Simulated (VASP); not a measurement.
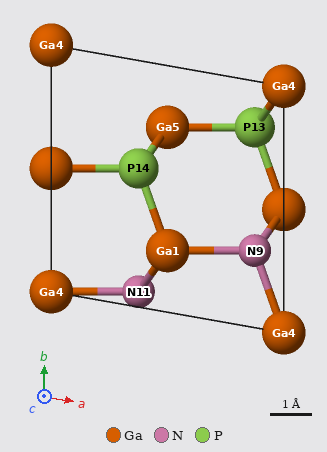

This is the input geometry for a relaxation of a crystal of Ga2PN (a generated structure, set up in Cm). A ball-and-stick model of the cell of the calculation, seen along the c axis.

The run lets cell and atoms move.

The calculation used Kohn-Sham DFT of a periodic cell, LDA, VASP PAW LDA potentials, recommended in VASP.

Input file:
```
SYSTEM = Ga2PN
PREC     = Accurate       ! precision mode
ENCUT    = 300            ! plane-wave cutoff, eV
EDIFF    = 1E-7           ! SCF threshold, eV
ISMEAR   = 0              ! smearing method
SIGMA    = 0.02           ! smearing width, eV
LREAL    = .False.        ! projectors in reciprocal space
LASPH    = .True.         ! aspherical terms in the spheres
NELM     = 80             ! most SCF steps
ALGO     = Normal         ! electronic algorithm
ISIF     = 3              ! what is computed and relaxed
LWAVE    = .False.        ! write WAVECAR
LCHARG   = .False.        ! write CHGCAR
GGA      = CA             ! functional
IBRION   = 2              ! ionic algorithm
NSW      = 40             ! ionic steps
EDIFFG   = -0.01          ! ionic threshold
KPAR     = 4
```

Launched with:
```bash
cat potpaw_LDA.64/Ga_d/POTCAR potpaw_LDA.64/N/POTCAR potpaw_LDA.64/P/POTCAR > POTCAR
mpirun -np 8 vasp_std > vasp.out
```

The structure:
```
Ga N P
1.0
    -2.48966   -4.97931   -2.48966
    -4.97931    2.48966    2.48966
     0.00000    4.97931   -4.97931
Ga N P
8 4 4
Direct
  0.50000 0.25000 0.87500
  0.50000 0.25000 0.37500
  0.00000 0.00000 0.50000
  0.00000 0.00000 0.00000
  0.50000 0.75000 0.62500
  0.00000 0.50000 0.75000
  0.50000 0.75000 0.12500
  0.00000 0.50000 0.25000
  0.87500 0.31250 0.96875
  0.87500 0.31250 0.46875
  0.37500 0.06250 0.59375
  0.37500 0.06250 0.09375
  0.87500 0.81250 0.71875
  0.37500 0.56250 0.84375
  0.87500 0.81250 0.21875
  0.37500 0.56250 0.34375
```

What does the optimiser find from here?

Answer. After 28 geometry steps the energy has fallen by 325 meV per atom. The largest force component goes from 4.4 to 0.0038 eV/Å. The pressure goes from −5.27 to 0.00 GPa. The largest moves relative to the cell, 0.32 Å, are those of Ga6 and Ga8. Ga8 goes along [−3 −3 −1]. By element the largest moves are Ga 0.32 Å, N 0.14 Å, P 0.08 Å. The volume changes by −7.6 %, with a 6.098 → 5.922 Å (−2.9 %), b 6.098 → 5.950 Å (−2.4 %), c 7.042 → 6.891 Å (−2.1 %), β 106.8° → 106.9°, γ 99.6° → 100.3°. Among the contacts that change: Ga1–N9 2.156 → 1.925 Å, Ga3–N10 2.156 → 1.955 Å, Ga6–N10 2.156 → 1.994 Å, Ga1–N11 2.156 → 1.997 Å. Among the angles between lasting bonds that change: N9–Ga4–N12 109.5° → 122.4°, P15–Ga8–P16 109.5° → 97.1°, Ga6–N10–Ga8 109.5° → 119.5°. The space group stays Cm (No. 8).

The end point in the same view:

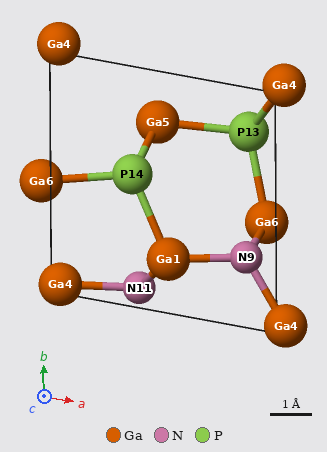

Cost: the LDA cell relaxation behind this (16 atoms in its input) took 3.8 min on 8 MPI ranks of Intel Xeon Platinum 8488C (Sapphire Rapids). The host was shared with other jobs.

A closer look at the VASP input:

A setting needs another look in the VASP run above. ENCUT = 300 eV lies below the default cutoff (ENMAX) of the N potential. An incomplete basis shows most in the stress, where it acts as a false pressure (Pulay stress), and so also in a relaxed cell. The usual choice for stresses is about 1.3 times the largest ENMAX.

So the calculation was run again with this line in the INCAR, and nothing else changed:

```
ENCUT = 520
```

|  | first run | second run |
| --- | --- | --- |
| relaxed volume per atom (Å³) | 14.26 | 14.89 |
| relaxed length of the first cell vector (Å) | 5.922 | 6.002 |
| relaxed length of the second cell vector (Å) | 5.950 | 6.039 |
| relaxed length of the third cell vector (Å) | 6.891 | 6.995 |
| gap on the k mesh (eV) | 0.51 | 0.40 |

With the change the relaxed volume per atom grows by 0.63 Å³ (4.4 %) and the gap falls by 0.11 eV. As far as this setting goes, the second run's values are the better ones. The other settings and the input cell are as before, and weren't tested.

Both runs used VASP 6.6.1, the later one in a build with local bug fixes that don't change this comparison. The second took 43 min on one core of an Intel Xeon 6975P-C, on a shared host.
